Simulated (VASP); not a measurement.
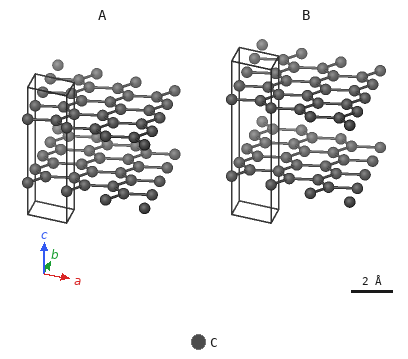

Two geometries of crystalline C (set up in P6_3/mmc), drawn at one scale. One is the start of a relaxation, the other its converged end. Style: ball-and-stick. Shown: the cell of the calculation, repeated 3 × 4 × 1 with one cell outlined, from a free direction.

All numbers below come from Kohn-Sham DFT of a periodic cell, LDA, VASP PAW LDA potentials, recommended in VASP. (plane-wave cutoff 350 eV; k-point mesh 9 × 9 × 2; occupations gaussian; smearing width 0.02 eV; no spin polarisation)

> Which one is relaxed?

Structure A is the relaxed one. The run lets cell and atoms move. After 14 geometry steps the energy has fallen by 53.0 meV per atom. All forces vanish by symmetry, so only the cell relaxes. Pressure: −11.43 GPa at the start and 0.01 GPa at the end. No atom moves by more than 0.005 Å relative to the cell. The drawn cell changes as follows: a = b 2.467 → 2.442 Å (−1.0 %), c 7.803 → 6.464 Å (−17.2 %); the volume changes by −18.8 %. Some distances before and after: C–C 1.424 → 1.410 Å. The space group stays P6_3/mmc (No. 194). At step 1 the optimiser overshot: the energy rose above the start, and the next steps came back. The volume changes by over a tenth within one run on a fixed set of plane waves, so the end point should be relaxed again from the new cell. It ran on 1 thread of Intel(R) Xeon(R) 6975P-C (Granite Rapids), on a shared host.

The LDA cell relaxation behind this (4 atoms in its input) took 16 s (wall time) on one MPI rank of Intel Xeon 6975P-C (Granite Rapids). Launch command: `mpirun -np 1 vasp_std > vasp.out`. The machine was shared with other jobs.

A second look at the settings:

There is a fault in the input of the VASP run above. ENCUT = 350 eV lies below the default cutoff (ENMAX) of the C potential. An incomplete basis shows most in the stress, where it acts as a false pressure (Pulay stress), and so also in a relaxed cell. The usual choice for stresses is about 1.3 times the largest ENMAX.

The run was repeated with this line in the INCAR, and nothing else changed:

```
ENCUT = 520
```

|  | first run | second run |
| --- | --- | --- |
| relaxed volume per atom (Å³) | 8.35 | 8.52 |
| relaxed length of the first cell vector (Å) | 2.442 | 2.447 |
| relaxed length of the third cell vector (Å) | 6.464 | 6.572 |

With the change the relaxed volume per atom grows by 0.17 Å³ (2.0 %). As far as this setting goes, the second run's values are the better ones. But the second run ends far from its input cell, whose plane waves it kept, so it should be relaxed again from there. The other settings and the input cell are as before, and weren't tested. The table's cell vectors are those of the input file, which needn't be the axes named or drawn above.

Both runs used VASP 6.6.1, the later one in a build with local bug fixes that don't change this comparison. The second took 57 s on one core of an Intel Xeon Platinum 8259CL, on a shared host.
